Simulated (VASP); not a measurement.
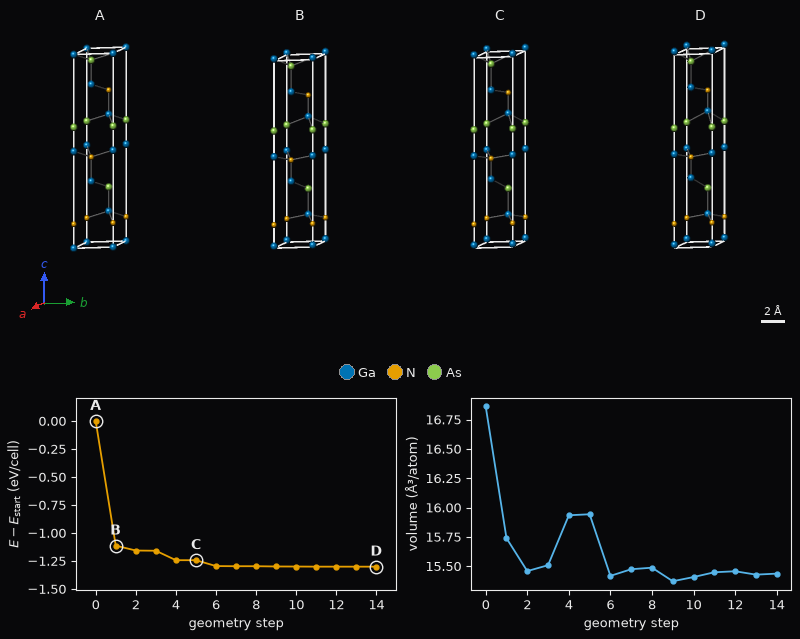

Frames of a relaxation of a crystal of Ga2AsN (a generated structure, set up in R3m), marked on the history of the run. A ball-and-stick model of the conventional cell (3 times the calculation's cell), seen slightly off an axis. Lengths and directions refer to the drawn axes.

The run lets cell and atoms move.

Level of theory: VASP, Kohn-Sham DFT of a periodic cell, LDA, VASP PAW LDA potentials, recommended.

Input file:
```
SYSTEM = Ga2AsN
ALGO     = Normal         ! electronic algorithm
EDIFF    = 1E-7           ! SCF threshold, eV
EDIFFG   = -0.02          ! ionic threshold
ENCUT    = 300            ! plane-wave cutoff, eV
GGA      = CA             ! functional
IBRION   = 2              ! ionic algorithm
ISIF     = 3              ! what is computed and relaxed
ISMEAR   = 0              ! smearing method
LASPH    = .TRUE.         ! aspherical terms in the spheres
LCHARG   = .FALSE.        ! write CHGCAR
LREAL    = .FALSE.        ! projectors in reciprocal space
LWAVE    = .FALSE.        ! write WAVECAR
NELM     = 60             ! most SCF steps
NSW      = 40             ! ionic steps
PREC     = Accurate       ! precision mode
SIGMA    = 0.02           ! smearing width, eV
```

Run as
```bash
cat potpaw_LDA.64/Ga_d/POTCAR potpaw_LDA.64/N/POTCAR potpaw_LDA.64/As/POTCAR > POTCAR
mpirun -np 1 vasp_std > vasp.out
```

> Describe the path.

The largest move relative to the cell is that of a Ga atom, 0.32 Å along +c. Largest moves by element: Ga 0.32 Å, As 0.08 Å, N 0.01 Å. The drawn cell changes as follows: a = b 3.626 → 3.475 Å (−4.2 %), c 17.766 → 17.713 Å (−0.3 %); the volume changes by −8.4 %. Near-neighbour distances that change, for instance: Ga–N 2.221 → 1.908 Å, As–Ga 2.221 → 2.386 Å, Ga–N 2.221 → 2.062 Å, As–Ga 2.221 → 2.304 Å. Among the angles between lasting bonds that change: Ga–As–Ga 109.5° → 97.9°, As–Ga–As 109.5° → 97.9°, N–Ga–As 109.5° → 119.5°. The space group stays R3m (No. 160). The energy falls by 1.300 eV per cell of the calculation in 14 geometry steps. The largest force component goes from 2.4 to 0.01 eV/Å. The pressure goes from −4.47 to −0.01 GPa. From step 0 to 1: a Ga atom moves most (0.20 Å), volume −6.7 %, energy −1.112 eV per cell of the calculation. From step 1 to 5: a Ga atom moves most (0.10 Å), volume +1.3 %, energy −0.130 eV per cell of the calculation. From step 5 to 14: the As atom moves most (0.03 Å), volume −3.2 %, energy −57.8 meV per cell of the calculation.

The LDA cell relaxation behind this (4 atoms in its input) needed 40 s (wall time) on one MPI rank of Intel Xeon 6975P-C (Granite Rapids). The host was shared with other jobs.

Refining the calculation:

There is a fault in the input of the VASP run above. ENCUT = 300 eV lies below the default cutoff (ENMAX) of the N potential. An incomplete basis shows most in the stress, where it acts as a false pressure (Pulay stress), and so also in a relaxed cell. The usual choice for stresses is about 1.3 times the largest ENMAX.

So the calculation was run again with this line in the INCAR, and nothing else changed:

```
ENCUT = 520
```

|  | first run | second run |
| --- | --- | --- |
| relaxed volume per atom (Å³) | 15.44 | 16.17 |
| relaxed length of the first cell vector (Å) | 3.475 | 3.526 |
| relaxed length of the third cell vector (Å) | 6.236 | 6.342 |

With the change the relaxed volume per atom grows by 0.73 Å³ (4.7 %). As far as this setting goes, the second run's values are the better ones. The other settings and the input cell are as before, and weren't tested. The table's cell vectors are those of the input file, which needn't be the axes named or drawn above.

Both runs used VASP 6.6.1, the later one in a build with local bug fixes that don't change this comparison. The second took 104 s on one core of an Intel Xeon 6975P-C, on a shared host.
